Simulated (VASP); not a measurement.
## Run report: TiN, core levels calculation (part 3 of 3)

The same run, continued: TiN (16 atoms in the cell); Kohn-Sham DFT of a periodic cell, PBEsol, VASP PAW PBE potentials, recommended, spin-polarised (VASP 6.6.1); cutoff 300 eV, 6×6×6 k-mesh, methfessel-paxton of 0.1 eV, collinear spins. The structure derives from an entry of the Crystallography Open Database.

Geometry of the input (Å; fractional positions):
```
0.0000  4.2380  4.2380
4.2380  0.0000  4.2380
4.2380  4.2380  0.0000
Ti 0.0000  0.0000  0.0000
Ti -0.0000  0.0000  0.5000
Ti -0.0000  0.5000  0.0000
Ti 1.0000  0.5000  0.5000
Ti 0.5000  -0.0000  0.0000
Ti 0.5000  1.0000  0.5000
Ti 0.5000  0.5000  0.0000
Ti 0.5000  0.5000  0.5000
N  0.2500  0.2500  0.2500
N  0.2500  0.2500  0.7500
N  0.2500  0.7500  0.2500
N  0.2500  0.7500  0.7500
N  0.7500  0.2500  0.2500
N  0.7500  0.2500  0.7500
N  0.7500  0.7500  0.2500
N  0.7500  0.7500  0.7500
```

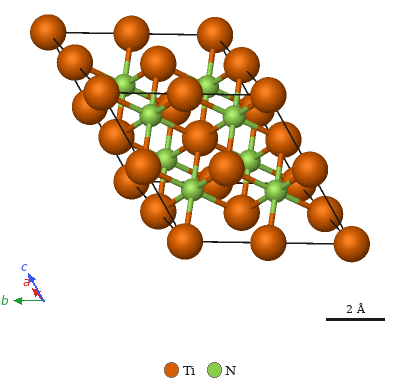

Fig. 1: The structure (ball-and-stick view of the cell of the calculation, seen at an oblique angle).

**Parts of OUTCAR, continued**
```
     61       7.9488      1.00000
     62       8.6520      1.00000
     63       8.8072      1.00000
     64       8.8072      1.00000
     65       9.0891      1.00000
     66       9.0891      1.00000
     67       9.0891      1.00000
     68      10.9388      1.00000
     69      10.9388      1.00000
     70      11.1269      1.00626
     71      12.5462     -0.00000
     72      12.5462     -0.00000
     73      12.7943     -0.00000
     74      12.7943     -0.00000
     75      12.7943     -0.00000
     76      12.9110     -0.00000
     77      12.9110     -0.00000
     78      13.1361     -0.00000
     79      13.1361     -0.00000
     80      13.1362     -0.00000

 k-point     3 :       0.3333    0.0000    0.0000
  band No.  band energies     occupation
      1     -46.1708      1.00000
      2     -46.1194      1.00000
      3     -46.0854      1.00000
      4     -46.0854      1.00000
      5     -46.0854      1.00000
      6     -46.0690      1.00000
      7     -46.0690      1.00000
      8     -46.0690      1.00000
      9     -22.8833      1.00000
     10     -22.8833      1.00000
     11     -22.8833      1.00000
     12     -22.8020      1.00000
     13     -22.7993      1.00000
     14     -22.7993      1.00000
     15     -22.7993      1.00000
     16     -22.5491      1.00000
     17     -22.5491      1.00000
     18     -22.5491      1.00000
     19     -22.4686      1.00000
     20     -22.4686      1.00000
     21     -22.4686      1.00000
     22     -22.4679      1.00000
     23     -22.4465      1.00000
     24     -22.4465      1.00000
     25     -22.4465      1.00000
     26     -22.3914      1.00000
     27     -22.3914      1.00000
     28     -22.3914      1.00000
     29     -22.3378      1.00000
     30     -22.3378      1.00000
     31     -22.3090      1.00000
     32     -22.3090      1.00000
     33      -5.2500      1.00000
     34      -4.1344      1.00000
     35      -4.1344      1.00000
     36      -4.1344      1.00000
     37      -4.0597      1.00000
     38      -3.6047      1.00000
     39      -3.6047      1.00000
     40      -3.6047      1.00000
     41       3.9747      1.00000
     42       3.9747      1.00000
     43       3.9747      1.00000
     44       4.5358      1.00000
     45       5.2227      1.00000
     46       5.2227      1.00000
     47       5.2227      1.00000
     48       5.8721      1.00000
     49       5.8721      1.00000
     50       5.8721      1.00000
     51       6.3048      1.00000
     52       6.3048      1.00000
     53       6.3048      1.00000
     54       6.4153      1.00000
     55       6.4153      1.00000
     56       6.5171      1.00000
     57       6.5171      1.00000
     58       6.5171      1.00000
     59       7.2697      1.00000
     60       7.4007      1.00000
     61       7.4007      1.00000
     62       7.4007      1.00000
     63       7.8935      1.00000
     64       7.8935      1.00000
     65      10.0195      1.00000
     66      10.0195      1.00000
     67      10.0195      1.00000
     68      11.3286      0.54716
     69      11.3286      0.54716
     70      11.6014     -0.00052
     71      11.9900     -0.00000
     72      11.9900     -0.00000
     73      11.9900     -0.00000
     74      12.4404     -0.00000
     75      12.4404     -0.00000
     76      12.7166     -0.00000
     77      13.2495     -0.00000
     78      13.2496     -0.00000
     79      13.2496     -0.00000
     80      13.5645      0.00000

 k-point     4 :       0.5000    0.0000    0.0000
  band No.  band energies     occupation
      1     -46.1452      1.00000
      2     -46.1452      1.00000
      3     -46.0772      1.00000
      4     -46.0772      1.00000
      5     -46.0772      1.00000
      6     -46.0772      1.00000
      7     -46.0772      1.00000
      8     -46.0772      1.00000
      9     -22.8182      1.00000
     10     -22.8182      1.00000
     11     -22.8182      1.00000
     12     -22.8182      1.00000
     13     -22.8182      1.00000
     14     -22.8182      1.00000
     15     -22.6367      1.00000
     16     -22.6367      1.00000
     17     -22.5221      1.00000
     18     -22.5221      1.00000
     19     -22.5221      1.00000
     20     -22.5221      1.00000
     21     -22.5221      1.00000
     22     -22.5221      1.00000
     23     -22.4300      1.00000
     24     -22.4300      1.00000
     25     -22.4300      1.00000
     26     -22.4300      1.00000
     27     -22.4300      1.00000
     28     -22.4300      1.00000
     29     -22.3234      1.00000
     30     -22.3234      1.00000
     31     -22.3234      1.00000
     32     -22.3234      1.00000
     33      -4.6889      1.00000
     34      -4.6889      1.00000
     35      -3.8763      1.00000
     36      -3.8763      1.00000
     37      -3.8763      1.00000
     38      -3.8763      1.00000
     39      -3.8763      1.00000
     40      -3.8763      1.00000
     41       4.6775      1.00000
     42       4.6775      1.00000
     43       4.6776      1.00000
     44       4.6776      1.00000
     45       4.6776      1.00000
     46       4.6776      1.00000
     47       5.8320      1.00000
     48       5.8320      1.00000
     49       6.0257      1.00000
     50       6.0257      1.00000
     51       6.0257      1.00000
     52       6.0257      1.00000
     53       6.0257      1.00000
     54       6.0257      1.00000
     55       6.8179      1.00000
     56       6.8179      1.00000
     57       6.8179      1.00000
     58       6.8179      1.00000
     59       6.8179      1.00000
     60       6.8179      1.00000
     61       7.0512      1.00000
     62       7.0512      1.00000
     63       7.0512      1.00000
     64       7.0512      1.00000
     65      11.0093      1.00002
     66      11.0093      1.00002
     67      11.0093      1.00002
     68      11.0093      1.00002
     69      11.0093      1.00002
     70      11.0093      1.00002
     71      11.8598     -0.00000
     72      11.8598     -0.00000
     73      11.8598     -0.00000
     74      11.8598     -0.00000
     75      12.1020     -0.00000
     76      12.1020     -0.00000
     77      13.4106      0.00000
     78      13.4106      0.00000
     79      13.4106      0.00000
     80      13.4113      0.00000

 k-point     5 :       0.1667    0.1667    0.0000
  band No.  band energies     occupation
      1     -46.1873      1.00000
      2     -46.0936      1.00000
      3     -46.0936      1.00000
      4     -46.0936      1.00000
      5     -46.0936      1.00000
      6     -46.0698      1.00000
      7     -46.0606      1.00000
      8     -46.0606      1.00000
      9     -22.9271      1.00000
     10     -22.9271      1.00000
     11     -22.9271      1.00000
     12     -22.9271      1.00000
     13     -22.8246      1.00000
     14     -22.8246      1.00000
     15     -22.8167      1.00000
     16     -22.5297      1.00000
     17     -22.5297      1.00000
     18     -22.5125      1.00000
     19     -22.5125      1.00000
     20     -22.4923      1.00000
     21     -22.4923      1.00000
     22     -22.3857      1.00000
     23     -22.3857      1.00000
     24     -22.3857      1.00000
     25     -22.3857      1.00000
     26     -22.3523      1.00000
     27     -22.3523      1.00000
     28     -22.3523      1.00000
     29     -22.3523      1.00000
     30     -22.3385      1.00000
     31     -22.3086      1.00000
     32     -22.3086      1.00000
     33      -5.5907      1.00000
     34      -4.3602      1.00000
     35      -4.2726      1.00000
     36      -4.2726      1.00000
     37      -3.4535      1.00000
     38      -3.4535      1.00000
     39      -3.4535      1.00000
     40      -3.4535      1.00000
     41       3.5378      1.00000
     42       3.5378      1.00000
     43       3.5378      1.00000
     44       3.5378      1.00000
     45       5.2764      1.00000
     46       5.5323      1.00000
     47       5.5323      1.00000
     48       5.9506      1.00000
     49       5.9506      1.00000
     50       5.9506      1.00000
     51       5.9506      1.00000
     52       5.9998      1.00000
     53       5.9998      1.00000
     54       5.9998      1.00000
     55       5.9998      1.00000
     56       7.1364      1.00000
     57       7.1364      1.00000
     58       7.5072      1.00000
     59       7.5072      1.00000
     60       8.1310      1.00000
     61       8.1383      1.00000
     62       8.1383      1.00000
     63       8.3847      1.00000
     64       8.9576      1.00000
     65       8.9576      1.00000
     66       9.5482      1.00000
     67       9.5482      1.00000
     68      10.5321      1.00000
     69      11.3849      0.12647
     70      11.3849      0.12647
     71      12.0181     -0.00000
     72      12.8984     -0.00000
     73      12.8984     -0.00000
     74      12.8984     -0.00000
     75      12.8984     -0.00000
     76      12.9419     -0.00000
     77      12.9419     -0.00000
     78      12.9419     -0.00000
     79      12.9419     -0.00000
     80      12.9551     -0.00000

 [... the levels of 10 k-points are left out ...]

 k-point    16 :      -0.3333    0.5000    0.1667
  band No.  band energies     occupation
      1     -46.1238      1.00000
      2     -46.1238      1.00000
      3     -46.1112      1.00000
      4     -46.1112      1.00000
      5     -46.0771      1.00000
      6     -46.0771      1.00000
      7     -46.0648      1.00000
      8     -46.0648      1.00000
      9     -22.7668      1.00000
     10     -22.7668      1.00000
     11     -22.7207      1.00000
     12     -22.7207      1.00000
     13     -22.7172      1.00000
     14     -22.7172      1.00000
     15     -22.6593      1.00000
     16     -22.6593      1.00000
     17     -22.6425      1.00000
     18     -22.6425      1.00000
     19     -22.6089      1.00000
     20     -22.6089      1.00000
     21     -22.4765      1.00000
     22     -22.4765      1.00000
     23     -22.4700      1.00000
     24     -22.4700      1.00000
     25     -22.4190      1.00000
     26     -22.4190      1.00000
     27     -22.4011      1.00000
     28     -22.4011      1.00000
     29     -22.3747      1.00000
     30     -22.3747      1.00000
     31     -22.3464      1.00000
     32     -22.3464      1.00000
     33      -4.5191      1.00000
     34      -4.5191      1.00000
     35      -4.1613      1.00000
     36      -4.1613      1.00000
     37      -3.8461      1.00000
     38      -3.8461      1.00000
     39      -3.7423      1.00000
     40      -3.7423      1.00000
     41       4.5352      1.00000
     42       4.5352      1.00000
     43       4.8296      1.00000
     44       4.8296      1.00000
     45       5.1596      1.00000
     46       5.1596      1.00000
     47       5.1972      1.00000
     48       5.1972      1.00000
     49       5.9165      1.00000
     50       5.9165      1.00000
     51       6.0298      1.00000
     52       6.0298      1.00000
     53       6.2284      1.00000
     54       6.2284      1.00000
     55       6.3076      1.00000
     56       6.3076      1.00000
     57       6.4860      1.00000
     58       6.4860      1.00000
     59       6.8049      1.00000
     60       6.8049      1.00000
     61       7.4665      1.00000
     62       7.4665      1.00000
     63       7.5299      1.00000
     64       7.5299      1.00000
     65      10.1799      1.00000
     66      10.1799      1.00000
     67      11.4372     -0.02797
     68      11.4372     -0.02797
     69      12.3515     -0.00000
     70      12.3515     -0.00000
     71      12.4006     -0.00000
     72      12.4006     -0.00000
     73      12.4025     -0.00000
     74      12.4025     -0.00000
     75      12.7463     -0.00000
     76      12.7463     -0.00000
     77      12.8021     -0.00000
     78      12.8021     -0.00000
     79      13.0860     -0.00000
     80      13.0860     -0.00000
 [bands above 80 left out]

------------------------ aborting loop because EDIFF is reached ----------------------------------------

  FORCE on cell =-STRESS in cart. coord.  units (eV):
  Direction    XX          YY          ZZ          XY          YZ          ZX
  --------------------------------------------------------------------------------------
  -------------------------------------------------------------------------------------
  Total      -28.4317323    -28.4317323    -28.4317323     -0.0000000      0.0000000     -0.0000000
  in kB     -299.2271882   -299.2271882   -299.2271882     -0.0000000      0.0000000     -0.0000000
  external PRESSURE =    -299.2271882 kB  Pullay stress =       0.0000000 kB

 VOLUME and BASIS-vectors are now :
 -----------------------------------------------------------------------------
  energy-cutoff  :      300.00
  volume of cell :      152.23
      direct lattice vectors                 reciprocal lattice vectors
     0.000000000  4.238000000  4.238000000    -0.117980179  0.117980179  0.117980179
     4.238000000  0.000000000  4.238000000     0.117980179 -0.117980179  0.117980179
     4.238000000  4.238000000  0.000000000     0.117980179  0.117980179 -0.117980179

 POSITION                                       TOTAL-FORCE (eV/Angst)
 -----------------------------------------------------------------------------------
      0.00000      0.00000      0.00000         0.000000     -0.000000     -0.000000
      2.11900      2.11900      0.00000         0.000000      0.000000     -0.000000
      2.11900      0.00000      2.11900         0.000000     -0.000000      0.000000
      4.23800      2.11900      2.11900        -0.000000     -0.000000     -0.000000
      0.00000      2.11900      2.11900         0.000000     -0.000000      0.000000
      2.11900      4.23800      2.11900         0.000000     -0.000000      0.000000
      2.11900      2.11900      4.23800        -0.000000      0.000000      0.000000
      4.23800      4.23800      4.23800        -0.000000      0.000000      0.000000
      2.11900      2.11900      2.11900         0.000000     -0.000000     -0.000000
      4.23800      4.23800      2.11900        -0.000000      0.000000     -0.000000
      4.23800      2.11900      4.23800         0.000000     -0.000000      0.000000
      6.35700      4.23800      4.23800        -0.000000      0.000000      0.000000
      2.11900      4.23800      4.23800        -0.000000      0.000000     -0.000000
      4.23800      6.35700      4.23800        -0.000000      0.000000     -0.000000
      4.23800      4.23800      6.35700        -0.000000      0.000000     -0.000000
      6.35700      6.35700      6.35700         0.000000     -0.000000      0.000000
 -----------------------------------------------------------------------------------
    total drift:                                0.000000      0.000000      0.000000

  FREE ENERGIE OF THE ION-ELECTRON SYSTEM (eV)
  ---------------------------------------------------
  free  energy   TOTEN  =      -166.0645750333 eV

  energy  without entropy=     -166.0619121684  energy(sigma->0) =     -166.06368741

 total charge

# of ion       s       p       d       tot
------------------------------------------
    1        2.181   6.231   1.985  10.398
    2        2.181   6.231   1.985  10.398
    3        2.181   6.231   1.985  10.398
    4        2.181   6.231   1.985  10.398
    5        2.181   6.231   1.985  10.398
    6        2.181   6.231   1.985  10.398
    7        2.181   6.231   1.985  10.398
    8        2.181   6.231   1.985  10.398
    9        1.287   2.314   0.000   3.601
   10        1.287   2.314   0.000   3.601
   11        1.287   2.314   0.000   3.601
   12        1.287   2.314   0.000   3.601
   13        1.287   2.314   0.000   3.601
   14        1.287   2.314   0.000   3.601
   15        1.287   2.314   0.000   3.601
   16        1.287   2.314   0.000   3.601
--------------------------------------------------
tot         27.746  68.363  15.883 111.993

 magnetization (x)

# of ion       s       p       d       tot
------------------------------------------
    1        0.000  -0.000   0.000   0.000
    2        0.000  -0.000   0.000   0.000
    3        0.000  -0.000   0.000   0.000
    4        0.000  -0.000   0.000   0.000
    5        0.000  -0.000   0.000   0.000
    6        0.000  -0.000   0.000   0.000
    7        0.000  -0.000   0.000   0.000
    8        0.000  -0.000   0.000   0.000
    9       -0.000  -0.000   0.000  -0.000
   10       -0.000  -0.000   0.000  -0.000
   11       -0.000  -0.000   0.000  -0.000
   12       -0.000  -0.000   0.000  -0.000
   13       -0.000  -0.000   0.000  -0.000
   14       -0.000  -0.000   0.000  -0.000
   15       -0.000  -0.000   0.000  -0.000
   16       -0.000  -0.000   0.000  -0.000
--------------------------------------------------
tot          0.000  -0.000   0.000   0.000
```

**CONTCAR**
```
TiN
   1.00000000000000
     0.0000000000000000    4.2380000000000004    4.2380000000000004
     4.2380000000000004    0.0000000000000000    4.2380000000000004
     4.2380000000000004    4.2380000000000004    0.0000000000000000
  Ti              N
     8     8
Direct
     0.0000000000000000    0.0000000000000000    0.0000000000000000
     0.0000000000000000    0.0000000000000000    0.5000000000000000
     0.0000000000000000    0.5000000000000000    0.0000000000000000
     0.0000000000000000    0.5000000000000000    0.5000000000000000
     0.5000000000000000    0.0000000000000000    0.0000000000000000
     0.5000000000000000    0.0000000000000000    0.5000000000000000
     0.5000000000000000    0.5000000000000000    0.0000000000000000
     0.5000000000000000    0.5000000000000000    0.5000000000000000
     0.2500000000000000    0.2500000000000000    0.2500000000000000
     0.2500000000000000    0.2500000000000000    0.7500000000000000
     0.2500000000000000    0.7500000000000000    0.2500000000000000
     0.2500000000000000    0.7500000000000000    0.7500000000000000
     0.7500000000000000    0.2500000000000000    0.2500000000000000
     0.7500000000000000    0.2500000000000000    0.7500000000000000
     0.7500000000000000    0.7500000000000000    0.2500000000000000
     0.7500000000000000    0.7500000000000000    0.7500000000000000

  0.00000000E+00  0.00000000E+00  0.00000000E+00
  0.00000000E+00  0.00000000E+00  0.00000000E+00
  0.00000000E+00  0.00000000E+00  0.00000000E+00
  0.00000000E+00  0.00000000E+00  0.00000000E+00
  0.00000000E+00  0.00000000E+00  0.00000000E+00
  0.00000000E+00  0.00000000E+00  0.00000000E+00
  0.00000000E+00  0.00000000E+00  0.00000000E+00
  0.00000000E+00  0.00000000E+00  0.00000000E+00
  0.00000000E+00  0.00000000E+00  0.00000000E+00
  0.00000000E+00  0.00000000E+00  0.00000000E+00
  0.00000000E+00  0.00000000E+00  0.00000000E+00
  0.00000000E+00  0.00000000E+00  0.00000000E+00
  0.00000000E+00  0.00000000E+00  0.00000000E+00
  0.00000000E+00  0.00000000E+00  0.00000000E+00
  0.00000000E+00  0.00000000E+00  0.00000000E+00
  0.00000000E+00  0.00000000E+00  0.00000000E+00
```

**Results in brief**

```tsv
quantity	value
outcome	converged
space group (tolerance 0.01 Å)	Fm-3m (225)
electrons treated	136
free energy	−166.0646 eV
Fermi energy of the self-consistent step	11.334 eV
gap on the k-point mesh	none (metallic)
net moment of the cell	0.00 μB
pressure	−29.92 GPa
largest force (length of the vector)	under 0.001 eV/Å
wall time	62 s (CPU time 3.4 min)
peak memory	0.31 GiB
```

**Remarks**

The cell is under a tension of 30 GPa at this level, so it is not at its volume of zero pressure.

Hardware used: 4 MPI ranks of Intel Xeon Platinum 8488C (Sapphire Rapids). The host was shared with other jobs.

Refining the calculation:

There is a fault in the input of the VASP run above. ENCUT = 300 eV lies below the default cutoff (ENMAX) of the N potential. An incomplete basis shows most in the stress, where it acts as a false pressure (Pulay stress), and so also in a relaxed cell. The usual choice for stresses is about 1.3 times the largest ENMAX.

So the calculation was run again with this line in the INCAR, and nothing else changed:

```
ENCUT = 520
```

|  | first run | second run |
| --- | --- | --- |
| pressure (GPa) | -29.92 | -6.50 |

With the change the pressure rises by 23.42 GPa. As far as this setting goes, the second run's values are the better ones. The other settings and the input cell are as before, and weren't tested. The first pressure is no guide to how far the cell lies from equilibrium.

Both runs used VASP 6.6.1, the later one in a build with local bug fixes that don't change this comparison. The second took 10.0 min on one core of an Intel Xeon Platinum 8375C, on a shared host.

The calculation was launched with:

```sh
cat potpaw_PBE.64/Ti_sv/POTCAR potpaw_PBE.64/N/POTCAR > POTCAR
mpirun -np 4 vasp_std > vasp.out
```
